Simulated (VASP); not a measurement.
# Geometry relaxation of GeSi3 (part 3 of 3)

Continued. System: GeSi3 (P6/mmm, 4 atoms in the cell). Method: Kohn-Sham DFT of a periodic cell, RPBE, VASP PAW PBE potentials, recommended, no spin polarisation (VASP 6.6.1); cutoff 600 eV, 11×11×3 k-mesh, Gaussian smearing of 0.05 eV. The structure was built on a prototype by a generator; it need not be a known phase.

Geometry of the input (Å; fractional positions):
```
2.7150  0.0000  0.0000
-1.3575  2.3513  0.0000
0.0000  0.0000  10.1106
Si 0.0000  0.0000  0.5000
Si 0.0000  0.0000  0.7436
Si 0.0000  0.0000  0.2564
Ge 0.0000  0.0000  0.0000
```

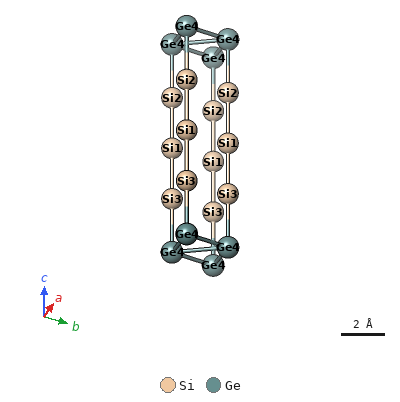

Figure 1. The geometry at step 5, counting from 0 (ball-and-stick view of the cell of the calculation, seen at an oblique angle; atoms are numbered from 1 in the order of the input).

## Parts of OUTCAR, continued
```
 -----------------------------------------------------------------------------------
    total drift:                                0.000000      0.000000     -0.000000

  FREE ENERGIE OF THE ION-ELECTRON SYSTEM (eV)
  ---------------------------------------------------
  free  energy   TOTEN  =       -18.1431364140 eV

  energy  without entropy=      -18.1415636255  energy(sigma->0) =      -18.14235002

--------------------------------------- Ionic step        9  -------------------------------------------

 number of electron      26.0000009 magnetization

------------------------ aborting loop because EDIFF is reached ----------------------------------------

  FORCE on cell =-STRESS in cart. coord.  units (eV):
  Direction    XX          YY          ZZ          XY          YZ          ZX
  --------------------------------------------------------------------------------------
  -------------------------------------------------------------------------------------
  Total       -0.0106045     -0.0106045     -0.0053106     -0.0000000     -0.0000000      0.0000000
  in kB       -0.2586256     -0.2586258     -0.1295179     -0.0000000     -0.0000000      0.0000000
  external PRESSURE =      -0.2155897 kB  Pullay stress =       0.0000000 kB

 VOLUME and BASIS-vectors are now :
 -----------------------------------------------------------------------------
  energy-cutoff  :      600.00
  volume of cell :       65.69
      direct lattice vectors                 reciprocal lattice vectors
     2.715093439  0.000000000 -0.000000000     0.368311449  0.212644621  0.000000000
    -1.357546720  2.351340921  0.000000000    -0.000000000  0.425289243  0.000000000
     0.000000000 -0.000000000 10.290288653     0.000000000 -0.000000000  0.097179004

 POSITION                                       TOTAL-FORCE (eV/Angst)
 -----------------------------------------------------------------------------------
      0.00000     -0.00000      5.14514        -0.000000     -0.000000      0.000000
      0.00000     -0.00000      7.64839         0.000000      0.000000     -0.015076
      1.35755      2.35134      2.64190        -0.000000     -0.000000      0.015076
      0.00000      0.00000      0.00000        -0.000000     -0.000000      0.000000
 -----------------------------------------------------------------------------------
    total drift:                                0.000000     -0.000000      0.000000

  FREE ENERGIE OF THE ION-ELECTRON SYSTEM (eV)
  ---------------------------------------------------
  free  energy   TOTEN  =       -18.1431997197 eV

  energy  without entropy=      -18.1416185355  energy(sigma->0) =      -18.14240913

--------------------------------------- Ionic step       10  -------------------------------------------

 number of electron      26.0000009 magnetization

 Free energy of the ion-electron system (eV)
  ---------------------------------------------------
  ext. energy  EPLUGINS =         0.00000000
  ---------------------------------------------------
  free energy    TOTEN  =       -18.14322437 eV

  energy without entropy =      -18.14163277  energy(sigma->0) =      -18.14242857

 E-fermi :   8.3322     XC(G=0): -10.9071

 val. band max:        8.2630901555   @ k =   0.3636   0.1818   0.3333
 cond. band min:       8.3429026889   @ k =   0.2727  -0.0000   0.0000
 fundamental gap:      0.0798125334
 Fermi energy:         8.3321573156

 k-point     1 :       0.0000    0.0000    0.0000
  band No.  band energies     occupation
      1     -16.4418      2.00000
      2     -16.4418      2.00000
      3     -16.4279      2.00000
      4     -16.2746      2.00000
      5     -16.2746      2.00000
      6      -5.1967      2.00000
      7      -4.0144      2.00000
      8      -3.5765      2.00000
      9      -0.7151      2.00000
     10       1.7673      2.00000
     11       7.2346      2.00000
     12       7.3642      2.00000
     13      15.4727      0.00000
     14      16.2238      0.00000
     15      17.7642      0.00000
     16      17.7642      0.00000
     17      18.7806      0.00000

 k-point     2 :       0.0909   -0.0000    0.0000
  band No.  band energies     occupation
      1     -16.4470      2.00000
      2     -16.4266      2.00000
      3     -16.4157      2.00000
      4     -16.2835      2.00000
      5     -16.2765      2.00000
      6      -4.9773      2.00000
      7      -3.7973      2.00000
      8      -3.3606      2.00000
      9      -0.4998      2.00000
     10       1.9730      2.00000
     11       7.4269      2.00000
     12       7.5477      2.00000
     13      14.8373      0.00000
     14      15.6505      0.00000
     15      16.6798      0.00000
     16      16.7673      0.00000
     17      17.0789      0.00000

 k-point     3 :       0.1818    0.0000    0.0000
  band No.  band energies     occupation
      1     -16.4640      2.00000
      2     -16.3857      2.00000
      3     -16.3808      2.00000
      4     -16.3073      2.00000
      5     -16.2818      2.00000
      6      -4.3195      2.00000
      7      -3.1462      2.00000
      8      -2.7153      2.00000
      9       0.1452      2.00000
     10       2.5838      2.00000
     11       7.9659      2.00000
     12       8.0703      2.00000
     13      11.7802      0.00000
     14      13.3844      0.00000
     15      13.6338      0.00000
     16      15.3888      0.00000
     17      15.8905      0.00000

 k-point     4 :       0.2727   -0.0000    0.0000
  band No.  band energies     occupation
      1     -16.4871      2.00000
      2     -16.3381      2.00000
      3     -16.3356      2.00000
      4     -16.3317      2.00000
      5     -16.2886      2.00000
      6      -3.2264      2.00000
      7      -2.0631      2.00000
      8      -1.6481      2.00000
      9       1.2161      2.00000
     10       3.5757      2.00000
     11       8.3429      0.76118
     12       8.4330      0.00435
     13       8.8045      0.00000
     14      10.5590      0.00000
     15      10.6361      0.00000
     16      12.6184      0.00000
     17      14.2803      0.00000

 k-point     5 :       0.3636    0.0000    0.0000
  band No.  band energies     occupation
      1     -16.5086      2.00000
      2     -16.3659      2.00000
      3     -16.2951      2.00000
      4     -16.2949      2.00000
      5     -16.2815      2.00000
      6      -1.7127      2.00000
      7      -0.5586      2.00000
      8      -0.1750      2.00000
      9       2.7054      2.00000
     10       4.8745      2.00000
     11       5.4752      2.00000
     12       6.6004      2.00000
     13       6.6354      2.00000
     14       9.5727      0.00000
     15      10.7118      0.00000
     16      10.7640      0.00000
     17      12.8820      0.00000

 [... the levels of 18 k-points are left out ...]

 k-point    24 :       0.1818    0.0909    0.3333
  band No.  band energies     occupation
      1     -16.4640      2.00000
      2     -16.3876      2.00000
      3     -16.3299      2.00000
      4     -16.3253      2.00000
      5     -16.2880      2.00000
      6      -3.5415      2.00000
      7      -3.0061      2.00000
      8      -1.3129      2.00000
      9       0.0289      2.00000
     10       4.2534      2.00000
     11       6.2496      2.00000
     12       9.9830      0.00000
     13      10.4743      0.00000
     14      12.1168      0.00000
     15      12.7331      0.00000
     16      12.8161      0.00000
     17      13.5580      0.00000

 [... further k-points ...]

------------------------ aborting loop because EDIFF is reached ----------------------------------------

  FORCE on cell =-STRESS in cart. coord.  units (eV):
  Direction    XX          YY          ZZ          XY          YZ          ZX
  --------------------------------------------------------------------------------------
  -------------------------------------------------------------------------------------
  Total        0.0125668      0.0125668     -0.0357188      0.0000000      0.0000000      0.0000000
  in kB        0.3065104      0.3065107     -0.8712013      0.0000000      0.0000000      0.0000000
  external PRESSURE =      -0.0860601 kB  Pullay stress =       0.0000000 kB

 VOLUME and BASIS-vectors are now :
 -----------------------------------------------------------------------------
  energy-cutoff  :      600.00
  volume of cell :       65.69
      direct lattice vectors                 reciprocal lattice vectors
     2.714636989  0.000000000 -0.000000000     0.368373379  0.212680376  0.000000000
    -1.357318495  2.350945623  0.000000000     0.000000000  0.425360753  0.000000000
     0.000000000 -0.000000000 10.292816967     0.000000000  0.000000000  0.097155133

 POSITION                                       TOTAL-FORCE (eV/Angst)
 -----------------------------------------------------------------------------------
      2.71464     -0.00000      5.14641         0.000000      0.000000      0.000000
      1.35732      2.35095      7.64868        -0.000000      0.000000     -0.003369
      0.00000     -0.00000      2.64414         0.000000     -0.000000      0.003369
      2.71464      0.00000     -0.00000         0.000000      0.000000      0.000000
 -----------------------------------------------------------------------------------
    total drift:                                0.000000     -0.000000     -0.000000

  FREE ENERGIE OF THE ION-ELECTRON SYSTEM (eV)
  ---------------------------------------------------
  free  energy   TOTEN  =       -18.1432243745 eV

  energy  without entropy=      -18.1416327713  energy(sigma->0) =      -18.14242857

 reached required accuracy - stopping structural energy minimisation
```

## CONTCAR
```
Si3Ge
   1.00000000000000
     2.7146369894520204    0.0000000000000000   -0.0000000000000000
    -1.3573184947260102    2.3509456232210728    0.0000000000000000
     0.0000000000000000   -0.0000000000000000   10.2928169666792062
  Si              Ge
     3     1
Direct
     1.0000000000000000    0.0000000000000000    0.5000000000000000
     1.0000000000000000    1.0000000000000000    0.7431080880460452
     0.0000000000000000    0.0000000000000000    0.2568919119539549
     1.0000000000000000    0.0000000000000000    0.0000000000000000

  0.00000000E+00  0.00000000E+00  0.00000000E+00
  0.00000000E+00  0.00000000E+00  0.00000000E+00
  0.00000000E+00  0.00000000E+00  0.00000000E+00
  0.00000000E+00  0.00000000E+00  0.00000000E+00
```

## Trajectory as extended XYZ (Å, eV, eV/Å), 10 frames, from step=0 to step=9
```
4
Lattice="2.7150 0.0000 0.0000 -1.3575 2.3513 0.0000 0.0000 0.0000 10.1106" Properties=species:S:1:pos:R:3:forces:R:3 step=0 energy=-18.12345
Si    0.0000    0.0000    5.0553    0.0000   0.0000   0.0000
Si    0.0000    0.0000    7.5178    0.0000   0.0000   0.0003
Si    0.0000    0.0000    2.5928    0.0000   0.0000  -0.0003
Ge    0.0000    0.0000    0.0000    0.0000   0.0000   0.0000
4
Lattice="2.7104 0.0000 -0.0000 -1.3552 2.3473 0.0000 0.0000 0.0000 10.3938" Properties=species:S:1:pos:R:3:forces:R:3 step=1 energy=-18.13746
Si   -1.3552    2.3473    5.1969    0.0000   0.0000   0.0000
Si    0.0000    0.0000    7.7284    0.0000   0.0000  -0.0169
Si    1.3552    2.3473    2.6654    0.0000   0.0000   0.0169
Ge   -1.3552    2.3473    0.0000    0.0000   0.0000   0.0000
4
Lattice="2.7121 0.0000 -0.0000 -1.3561 2.3488 0.0000 0.0000 0.0000 10.2884" Properties=species:S:1:pos:R:3:forces:R:3 step=2 energy=-18.14296
Si    0.0000    0.0000    5.1442    0.0000   0.0000   0.0000
Si    0.0000    0.0000    7.6501    0.0000   0.0000  -0.0359
Si    0.0000    0.0000    2.6384    0.0000   0.0000   0.0359
Ge    0.0000    0.0000   10.2884    0.0000   0.0000   0.0000
4
Lattice="2.7122 0.0000 -0.0000 -1.3561 2.3488 0.0000 0.0000 0.0000 10.2849" Properties=species:S:1:pos:R:3:forces:R:3 step=3 energy=-18.14296
Si    0.0000    0.0000    5.1424    0.0000   0.0000   0.0000
Si    0.0000    0.0000    7.6474    0.0000   0.0000  -0.0360
Si    0.0000    0.0000    2.6374    0.0000   0.0000   0.0360
Ge    0.0000    0.0000    0.0000    0.0000   0.0000   0.0000
4
Lattice="2.7153 -0.0000 -0.0000 -1.3577 2.3515 0.0000 0.0000 0.0000 10.2879" Properties=species:S:1:pos:R:3:forces:R:3 step=4 energy=-18.14314
Si    0.0000    0.0000    5.1440    0.0000   0.0000   0.0000
Si    0.0000    0.0000    7.6481    0.0000   0.0000  -0.0259
Si    1.3577    2.3515    2.6398    0.0000   0.0000   0.0259
Ge    0.0000    0.0000    0.0000    0.0000   0.0000   0.0000
4
Lattice="2.7156 -0.0000 -0.0000 -1.3578 2.3518 0.0000 0.0000 0.0000 10.2882" Properties=species:S:1:pos:R:3:forces:R:3 step=5 energy=-18.14314
Si    0.0000    0.0000    5.1441    0.0000   0.0000   0.0000
Si    0.0000    0.0000    7.6482    0.0000   0.0000  -0.0250
Si    0.0000    0.0000    2.6400    0.0000   0.0000   0.0250
Ge    0.0000    0.0000    0.0000    0.0000   0.0000   0.0000
4
Lattice="2.7154 -0.0000 -0.0000 -1.3577 2.3516 0.0000 0.0000 0.0000 10.2880" Properties=species:S:1:pos:R:3:forces:R:3 step=6 energy=-18.14314
Si    0.0000    0.0000    5.1440    0.0000   0.0000   0.0000
Si    0.0000    0.0000    7.6481    0.0000   0.0000  -0.0256
Si    0.0000    0.0000    2.6399    0.0000   0.0000   0.0256
Ge    0.0000    0.0000    0.0000    0.0000   0.0000   0.0000
4
Lattice="2.7155 -0.0000 -0.0000 -1.3577 2.3517 0.0000 0.0000 0.0000 10.2881" Properties=species:S:1:pos:R:3:forces:R:3 step=7 energy=-18.14314
Si    0.0000    0.0000    5.1440    0.0000   0.0000   0.0000
Si    0.0000    0.0000    7.6481    0.0000   0.0000  -0.0253
Si    0.0000    0.0000    2.6400    0.0000   0.0000   0.0253
Ge    0.0000    0.0000    0.0000    0.0000   0.0000   0.0000
4
Lattice="2.7151 0.0000 -0.0000 -1.3575 2.3513 0.0000 0.0000 -0.0000 10.2903" Properties=species:S:1:pos:R:3:forces:R:3 step=8 energy=-18.14320
Si    0.0000    0.0000    5.1451    0.0000   0.0000   0.0000
Si    0.0000    0.0000    7.6484    0.0000   0.0000  -0.0151
Si    1.3575    2.3513    2.6419    0.0000   0.0000   0.0151
Ge    0.0000    0.0000    0.0000    0.0000   0.0000   0.0000
4
Lattice="2.7146 0.0000 -0.0000 -1.3573 2.3509 0.0000 0.0000 -0.0000 10.2928" Properties=species:S:1:pos:R:3:forces:R:3 step=9 energy=-18.14322
Si    2.7146    0.0000    5.1464    0.0000   0.0000   0.0000
Si    1.3573    2.3509    7.6487    0.0000   0.0000  -0.0034
Si    0.0000    0.0000    2.6441    0.0000   0.0000   0.0034
Ge    2.7146    0.0000    0.0000    0.0000   0.0000   0.0000
```

## Key numbers

```json
{"quantity": "outcome", "value": "converged"}
{"quantity": "space group (tolerance 0.01 Å)", "value": "P6/mmm (191)"}
{"quantity": "electrons treated", "value": "26"}
{"quantity": "free energy", "value": "−18.1432 eV"}
{"quantity": "Fermi energy", "value": "8.332 eV"}
{"quantity": "gap on the k-point mesh", "value": "none (metallic)"}
{"quantity": "pressure", "value": "−0.01 GPa"}
{"quantity": "final volume", "value": "65.69 Å³"}
{"quantity": "largest force (length of the vector) at the end", "value": "0.003 eV/Å"}
{"quantity": "final cell", "value": "a = 2.715 Å, b = 2.715 Å, c = 10.293 Å, α = 90.00°, β = 90.00°, γ = 120.00°"}
{"quantity": "wall time", "value": "2.5 min"}
{"quantity": "peak memory", "value": "0.23 GiB"}
```

Hardware used: one MPI rank of Intel Xeon Platinum 8259CL (Skylake/Cascade Lake). The host was shared with other jobs.

Follow-up:

There is a warning in the output of the VASP run above:

```
Your highest band is occupied at some k-points! Unless you are
performing a calculation for an insulator or semiconductor, without
unoccupied bands, you have included TOO FEW BANDS!! Please increase
the parameter NBANDS in file INCAR to ensure that the highest band
is unoccupied at all k-points. It is always recommended to include
a few unoccupied bands to accelerate the convergence of
molecular-dynamics runs (even for insulators or semiconductors),
since the presence of unoccupied bands improves wavefunction
prediction and helps to suppress 'band-crossings'.
```

With 17 bands the highest one wasn't always empty. A run without an empty band can't tell whether further states should be occupied, and if they should, its results are off.

The run was repeated with this line in the INCAR, all else as before:

```
NBANDS = 24
```

The warning no longer appears.

|  | first run | second run |
| --- | --- | --- |
| energy per atom, σ → 0 (eV) | -4.5356 | -4.5356 |
| relaxed volume per atom (Å³) | 16.42 | 16.42 |
| relaxed length of the first cell vector (Å) | 2.715 | 2.715 |
| relaxed length of the third cell vector (Å) | 10.293 | 10.291 |

Here the values hardly move, which could only be known by checking.

Both runs used VASP 6.6.1, the later one in a build with local bug fixes. The second took 176 s on one core of an Intel Xeon 6975P-C, on a shared host.

Command line:

```sh
cat potpaw_PBE.64/Si/POTCAR potpaw_PBE.64/Ge_d/POTCAR > POTCAR
mpirun -np 1 vasp_std > vasp.out
```
